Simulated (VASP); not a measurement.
# Sn3O: geometry relaxation (part 2 of 2)

Continued. System: Sn3O (4 atoms in the cell). Method: Kohn-Sham DFT of a periodic cell, PBE, VASP PAW PBE potentials, recommended, no spin polarisation (VASP 6.6.1); cutoff 600 eV, 4×4×4 k-mesh, Gaussian smearing of 0.1 eV. The structure was made by swapping elements on the sites of another compound; it need not be a known phase. It belongs to a series of runs on one base structure; here: anti-BiF3 (D0_3) type (Fm-3m, No. 225).

Geometry of the input (Å; fractional positions):
```
0.0000  3.6439  3.6439
3.6439  0.0000  3.6439
3.6439  3.6439  0.0000
Sn 0.5000  0.5000  0.5000
Sn 0.2500  0.2500  0.2500
Sn 0.7500  0.7500  0.7500
O  0.0000  0.0000  0.0000
```

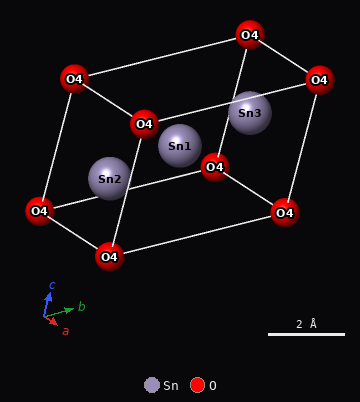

**Figure 1.** The geometry at step 1, counting from 0 (ball-and-stick view of the cell of the calculation, seen slightly off an axis; atoms are numbered from 1 in the order of the input).

Parts of OUTCAR, continued
```
 -----------------------------------------------------------------------------
  energy-cutoff  :      600.00
  volume of cell :       96.77
      direct lattice vectors                 reciprocal lattice vectors
     0.000000000  3.643937288  3.643937288    -0.137214217  0.137214217  0.137214217
     3.643937288  0.000000000  3.643937288     0.137214217 -0.137214217  0.137214217
     3.643937288  3.643937288  0.000000000     0.137214217  0.137214217 -0.137214217

 POSITION                                       TOTAL-FORCE (eV/Angst)
 -----------------------------------------------------------------------------------
      3.64394      3.64394      3.64394        -0.000000      0.000000      0.000000
      1.82197      1.82197      1.82197         0.000000     -0.000000     -0.000000
      5.46591      5.46591      5.46591        -0.000000     -0.000000     -0.000000
      0.00000      0.00000      0.00000        -0.000000      0.000000      0.000000
 -----------------------------------------------------------------------------------
    total drift:                               -0.000000     -0.000000      0.000000

  FREE ENERGIE OF THE ION-ELECTRON SYSTEM (eV)
  ---------------------------------------------------
  free  energy   TOTEN  =       -15.9468830615 eV

  energy  without entropy=      -15.9382157593  energy(sigma->0) =      -15.94254941

--------------------------------------- Ionic step        2  -------------------------------------------

 number of electron      47.9999996 magnetization

------------------------ aborting loop because EDIFF is reached ----------------------------------------

  FORCE on cell =-STRESS in cart. coord.  units (eV):
  Direction    XX          YY          ZZ          XY          YZ          ZX
  --------------------------------------------------------------------------------------
  -------------------------------------------------------------------------------------
  Total        0.2978307      0.2978307      0.2978307     -0.0000000     -0.0000000      0.0000000
  in kB        5.6079372      5.6079372      5.6079372     -0.0000000     -0.0000000      0.0000000
  external PRESSURE =       5.6079372 kB  Pullay stress =       0.0000000 kB

 VOLUME and BASIS-vectors are now :
 -----------------------------------------------------------------------------
  energy-cutoff  :      600.00
  volume of cell :       85.09
      direct lattice vectors                 reciprocal lattice vectors
    -0.000000000  3.490992929  3.490992929    -0.143225727  0.143225727  0.143225727
     3.490992929 -0.000000000  3.490992929     0.143225727 -0.143225727  0.143225727
     3.490992929  3.490992929  0.000000000     0.143225727  0.143225727 -0.143225727

 POSITION                                       TOTAL-FORCE (eV/Angst)
 -----------------------------------------------------------------------------------
      3.49099      3.49099      3.49099         0.000000      0.000000      0.000000
      1.74550      1.74550      1.74550         0.000000      0.000000      0.000000
      5.23649      5.23649      5.23649        -0.000000     -0.000000     -0.000000
      3.49099     -0.00000      3.49099         0.000000      0.000000      0.000000
 -----------------------------------------------------------------------------------
    total drift:                               -0.000000     -0.000000      0.000000

  FREE ENERGIE OF THE ION-ELECTRON SYSTEM (eV)
  ---------------------------------------------------
  free  energy   TOTEN  =       -16.1669931447 eV

  energy  without entropy=      -16.1565395711  energy(sigma->0) =      -16.16176636

--------------------------------------- Ionic step        3  -------------------------------------------

 number of electron      47.9999997 magnetization

 Free energy of the ion-electron system (eV)
  ---------------------------------------------------
  ext. energy  EPLUGINS =         0.00000000
  ---------------------------------------------------
  free energy    TOTEN  =       -16.16821003 eV

  energy without entropy =      -16.15790395  energy(sigma->0) =      -16.16305699

 E-fermi :   7.9270     XC(G=0): -10.6302

 val. band max:        7.8026198054   @ k =  -0.2500   0.2500   0.0000
 cond. band min:       7.9875884953   @ k =  -0.2500   0.2500   0.0000
 fundamental gap:      0.1849686899
 Fermi energy:         7.9269737074

 k-point     1 :       0.0000    0.0000    0.0000
  band No.  band energies     occupation
      1     -14.0539      2.00000
      2     -14.0539      2.00000
      3     -13.9985      2.00000
      4     -13.9985      2.00000
      5     -13.9985      2.00000
      6     -13.9635      2.00000
      7     -13.9635      2.00000
      8     -13.9635      2.00000
      9     -13.8518      2.00000
     10     -13.8518      2.00000
     11     -13.7167      2.00000
     12     -13.7167      2.00000
     13     -13.7009      2.00000
     14     -13.7009      2.00000
     15     -13.7009      2.00000
     16      -8.2090      2.00000
     17      -2.9239      2.00000
     18       3.6151      2.00000
     19       5.7934      2.00000
     20       5.7934      2.00000
     21       5.7934      2.00000
     22       5.8785      2.00000
     23       6.7983      2.00000
     24       6.7983      2.00000
     25       6.7983      2.00000
     26       7.2160      2.00000
     27       7.2160      2.00000
     28       7.2160      2.00000

 k-point     2 :       0.2500    0.0000    0.0000
  band No.  band energies     occupation
      1     -14.0275      2.00000
      2     -14.0275      2.00000
      3     -14.0233      2.00000
      4     -14.0200      2.00000
      5     -14.0200      2.00000
      6     -13.9432      2.00000
      7     -13.9432      2.00000
      8     -13.9167      2.00000
      9     -13.8766      2.00000
     10     -13.8766      2.00000
     11     -13.7281      2.00000
     12     -13.7281      2.00000
     13     -13.7269      2.00000
     14     -13.6869      2.00000
     15     -13.6869      2.00000
     16      -8.1465      2.00000
     17      -2.5413      2.00000
     18       1.8444      2.00000
     19       4.0321      2.00000
     20       5.3529      2.00000
     21       5.3529      2.00000
     22       5.8532      2.00000
     23       6.2583      2.00000
     24       6.2583      2.00000
     25       8.3157      0.00000
     26       8.3157      0.00000
     27       8.5255      0.00000
     28      11.0892      0.00000

 k-point     3 :       0.5000    0.0000    0.0000
  band No.  band energies     occupation
      1     -14.0474      2.00000
      2     -14.0474      2.00000
      3     -14.0056      2.00000
      4     -13.9556      2.00000
      5     -13.9556      2.00000
      6     -13.9343      2.00000
      7     -13.9343      2.00000
      8     -13.9273      2.00000
      9     -13.9269      2.00000
     10     -13.9269      2.00000
     11     -13.7413      2.00000
     12     -13.7413      2.00000
     13     -13.7378      2.00000
     14     -13.6740      2.00000
     15     -13.6740      2.00000
     16      -8.0825      2.00000
     17      -1.7621      2.00000
     18      -0.0319      2.00000
     19       3.4587      2.00000
     20       5.3633      2.00000
     21       5.3633      2.00000
     22       5.5382      2.00000
     23       5.5382      2.00000
     24       7.0050      2.00000
     25       8.5009      0.00000
     26       9.3980      0.00000
     27       9.3980      0.00000
     28      12.5642      0.00000

 k-point     4 :       0.2500    0.2500    0.0000
  band No.  band energies     occupation
      1     -14.0443      2.00000
      2     -14.0443      2.00000
      3     -14.0309      2.00000
      4     -14.0029      2.00000
      5     -13.9780      2.00000
      6     -13.9684      2.00000
      7     -13.9244      2.00000
      8     -13.9244      2.00000
      9     -13.9003      2.00000
     10     -13.8528      2.00000
     11     -13.7374      2.00000
     12     -13.7277      2.00000
     13     -13.7226      2.00000
     14     -13.6861      2.00000
     15     -13.6861      2.00000
     16      -8.1277      2.00000
     17      -2.3850      2.00000
     18       2.4295      2.00000
     19       2.7600      2.00000
     20       4.1292      2.00000
     21       4.1292      2.00000
     22       6.2589      2.00000
     23       7.0684      2.00000
     24       7.0684      2.00000
     25       8.9886      0.00000
     26       9.5860      0.00000
     27       9.9490      0.00000
     28       9.9490      0.00000

 k-point     5 :       0.5000    0.2500    0.0000
  band No.  band energies     occupation
      1     -14.0545      2.00000
      2     -14.0421      2.00000
      3     -14.0078      2.00000
      4     -13.9882      2.00000
      5     -13.9784      2.00000
      6     -13.9431      2.00000
      7     -13.9315      2.00000
      8     -13.9231      2.00000
      9     -13.9104      2.00000
     10     -13.8795      2.00000
     11     -13.7502      2.00000
     12     -13.7430      2.00000
     13     -13.7275      2.00000
     14     -13.6801      2.00000
     15     -13.6688      2.00000
     16      -8.0660      2.00000
     17      -1.4531      2.00000
     18       0.3304      2.00000
     19       1.6495      2.00000
     20       3.9008      2.00000
     21       5.3350      2.00000
     22       6.0593      2.00000
     23       7.0695      2.00000
     24       7.2146      2.00000
     25       8.8054      0.00000
     26      10.2244      0.00000
     27      10.3871      0.00000
     28      11.2979      0.00000

 k-point     6 :      -0.2500    0.2500    0.0000
  band No.  band energies     occupation
      1     -14.0476      2.00000
      2     -14.0374      2.00000
      3     -14.0150      2.00000
      4     -13.9982      2.00000
      5     -13.9652      2.00000
      6     -13.9414      2.00000
      7     -13.9410      2.00000
      8     -13.9266      2.00000
      9     -13.9099      2.00000
     10     -13.8831      2.00000
     11     -13.7468      2.00000
     12     -13.7350      2.00000
     13     -13.7128      2.00000
     14     -13.6956      2.00000
     15     -13.6738      2.00000
     16      -8.0851      2.00000
     17      -1.8596      2.00000
     18       0.7864      2.00000
     19       1.9292      2.00000
     20       4.7392      2.00000
     21       5.2937      2.00000
     22       6.1353      2.00000
     23       6.7654      2.00000
     24       7.8026      1.92136
     25       7.9876      0.39132
     26       8.4394      0.00000
     27      10.4575      0.00000
     28      11.7815      0.00000

 k-point     7 :       0.5000    0.5000    0.0000
  band No.  band energies     occupation
      1     -14.0583      2.00000
      2     -14.0583      2.00000
      3     -14.0040      2.00000
      4     -14.0028      2.00000
      5     -13.9950      2.00000
      6     -13.9277      2.00000
      7     -13.9277      2.00000
      8     -13.9116      2.00000
      9     -13.8930      2.00000
     10     -13.8537      2.00000
     11     -13.7723      2.00000
     12     -13.7621      2.00000
     13     -13.7397      2.00000
     14     -13.6602      2.00000
     15     -13.6602      2.00000
     16      -8.0491      2.00000
     17      -0.7667      2.00000
     18      -0.2275      2.00000
     19       1.7778      2.00000
     20       3.3218      2.00000
     21       3.3218      2.00000
     22       7.1633      2.00000
     23       7.5645      2.00000
     24       7.5645      2.00000
     25       8.5009      0.00000
     26      11.7459      0.00000
     27      11.7459      0.00000
     28      12.2743      0.00000

 k-point     8 :      -0.2500    0.5000    0.2500
  band No.  band energies     occupation
      1     -14.0500      2.00000
      2     -14.0312      2.00000
      3     -14.0312      2.00000
      4     -13.9719      2.00000
      5     -13.9629      2.00000
      6     -13.9624      2.00000
      7     -13.9624      2.00000
      8     -13.9063      2.00000
      9     -13.8898      2.00000
     10     -13.8898      2.00000
     11     -13.7556      2.00000
     12     -13.7421      2.00000
     13     -13.7082      2.00000
     14     -13.7082      2.00000
     15     -13.6552      2.00000
     16      -8.0470      2.00000
     17      -0.3409      2.00000
     18       0.0205      2.00000
     19       0.0205      2.00000
     20       4.0945      2.00000
     21       5.8064      2.00000
     22       6.1830      2.00000
     23       6.1830      2.00000
     24       8.0906      0.02065
     25       8.0906      0.02065
     26      10.5600      0.00000
     27      11.8536      0.00000
     28      12.1964      0.00000

------------------------ aborting loop because EDIFF is reached ----------------------------------------

  FORCE on cell =-STRESS in cart. coord.  units (eV):
  Direction    XX          YY          ZZ          XY          YZ          ZX
  --------------------------------------------------------------------------------------
  -------------------------------------------------------------------------------------
  Total       -0.0003156     -0.0003156     -0.0003156     -0.0000000     -0.0000000      0.0000000
  in kB       -0.0058920     -0.0058920     -0.0058920     -0.0000000     -0.0000000      0.0000000
  external PRESSURE =      -0.0058920 kB  Pullay stress =       0.0000000 kB

 VOLUME and BASIS-vectors are now :
 -----------------------------------------------------------------------------
  energy-cutoff  :      600.00
  volume of cell :       85.81
      direct lattice vectors                 reciprocal lattice vectors
    -0.000000000  3.500769409  3.500769409    -0.142825745  0.142825745  0.142825745
     3.500769409 -0.000000000  3.500769409     0.142825745 -0.142825745  0.142825745
     3.500769409  3.500769409  0.000000000     0.142825745  0.142825745 -0.142825745

 POSITION                                       TOTAL-FORCE (eV/Angst)
 -----------------------------------------------------------------------------------
      3.50077      3.50077      3.50077         0.000000      0.000000      0.000000
      1.75038      1.75038      1.75038        -0.000000     -0.000000     -0.000000
      5.25115      5.25115      5.25115        -0.000000      0.000000      0.000000
      0.00000      0.00000      0.00000         0.000000      0.000000      0.000000
 -----------------------------------------------------------------------------------
    total drift:                               -0.000000     -0.000000      0.000000

  FREE ENERGIE OF THE ION-ELECTRON SYSTEM (eV)
  ---------------------------------------------------
  free  energy   TOTEN  =       -16.1682100264 eV

  energy  without entropy=      -16.1579039543  energy(sigma->0) =      -16.16305699

 reached required accuracy - stopping structural energy minimisation
```

CONTCAR
```
Sn3O
   1.00000000000000
    -0.0000000000000000    3.5007694089775292    3.5007694089775292
     3.5007694089775292   -0.0000000000000000    3.5007694089775292
     3.5007694089775292    3.5007694089775292    0.0000000000000000
  Sn              O
     3     1
Direct
     0.5000000000000000    0.5000000000000000    0.5000000000000000
     0.2500000000000000    0.2500000000000000    0.2500000000000000
     0.7500000000000000    0.7500000000000000    0.7500000000000000
     0.0000000000000000    0.0000000000000000    0.0000000000000000

  0.00000000E+00  0.00000000E+00  0.00000000E+00
  0.00000000E+00  0.00000000E+00  0.00000000E+00
  0.00000000E+00  0.00000000E+00  0.00000000E+00
  0.00000000E+00  0.00000000E+00  0.00000000E+00
```

Trajectory as extended XYZ (Å, eV, eV/Å), 3 frames, from step=0 to step=2
```
4
Lattice="0.0000 3.6439 3.6439 3.6439 0.0000 3.6439 3.6439 3.6439 0.0000" Properties=species:S:1:pos:R:3:forces:R:3 step=0 energy=-15.94688
Sn    3.6439    3.6439    3.6439    0.0000   0.0000   0.0000
Sn    1.8220    1.8220    1.8220    0.0000   0.0000   0.0000
Sn    5.4659    5.4659    5.4659    0.0000   0.0000   0.0000
O     0.0000    0.0000    0.0000    0.0000   0.0000   0.0000
4
Lattice="-0.0000 3.4910 3.4910 3.4910 -0.0000 3.4910 3.4910 3.4910 0.0000" Properties=species:S:1:pos:R:3:forces:R:3 step=1 energy=-16.16699
Sn    3.4910    3.4910    3.4910    0.0000   0.0000   0.0000
Sn    1.7455    1.7455    1.7455    0.0000   0.0000   0.0000
Sn    5.2365    5.2365    5.2365    0.0000   0.0000   0.0000
O     3.4910    0.0000    3.4910    0.0000   0.0000   0.0000
4
Lattice="-0.0000 3.5008 3.5008 3.5008 -0.0000 3.5008 3.5008 3.5008 0.0000" Properties=species:S:1:pos:R:3:forces:R:3 step=2 energy=-16.16821
Sn    3.5008    3.5008    3.5008    0.0000   0.0000   0.0000
Sn    1.7504    1.7504    1.7504    0.0000   0.0000   0.0000
Sn    5.2512    5.2512    5.2512    0.0000   0.0000   0.0000
O     0.0000    0.0000    0.0000    0.0000   0.0000   0.0000
```

Results in brief

| quantity | value |
| --- | --- |
| outcome | converged |
| space group (tolerance 0.01 Å) | Fm-3m (225) |
| electrons treated | 48 |
| free energy | −16.1682 eV |
| gap on the k-point mesh | none (metallic) |
| pressure | 0.00 GPa |
| final volume | 85.81 Å³ |
| largest force (length of the vector) at the end | under 0.001 eV/Å |
| final cell | a = 4.951 Å, b = 4.951 Å, c = 4.951 Å, α = 60.00°, β = 60.00°, γ = 60.00° |
| wall time | 50 s |
| peak memory | 0.27 GiB |

The volume changed by more than 5 % on the plane waves of the start, so the result carries a basis error; a second relaxation from the end is advised.

Hardware used: one MPI rank of Intel Xeon 6975P-C (Granite Rapids). The host was shared with other jobs.

Follow-up:

There is a warning in the output of the VASP run above:

```
Your highest band is occupied at some k-points! Unless you are
performing a calculation for an insulator or semiconductor, without
unoccupied bands, you have included TOO FEW BANDS!! Please increase
the parameter NBANDS in file INCAR to ensure that the highest band
is unoccupied at all k-points. It is always recommended to include
a few unoccupied bands to accelerate the convergence of
molecular-dynamics runs (even for insulators or semiconductors),
since the presence of unoccupied bands improves wavefunction
prediction and helps to suppress 'band-crossings'.
```

With 28 bands the highest one wasn't always empty. A run without an empty band can't tell whether further states should be occupied, and if they should, its results are off.

The run was repeated with this line in the INCAR, all else as before:

```
NBANDS = 40
```

The warning no longer appears.

|  | first run | second run |
| --- | --- | --- |
| energy per atom, σ → 0 (eV) | -4.0408 | -4.0408 |
| relaxed volume per atom (Å³) | 21.45 | 21.45 |
| relaxed length of the first cell vector (Å) | 4.951 | 4.951 |

Here the values hardly move, which could only be known by checking.

Both runs used VASP 6.6.1, the later one in a build with local bug fixes. The second took 128 s on one core of an Intel Xeon Platinum 8259CL, on a shared host.

Launch command:

```sh
cat potpaw_PBE.64/Sn_d/POTCAR potpaw_PBE.64/O/POTCAR > POTCAR
mpirun -np 1 vasp_std > vasp.out
```
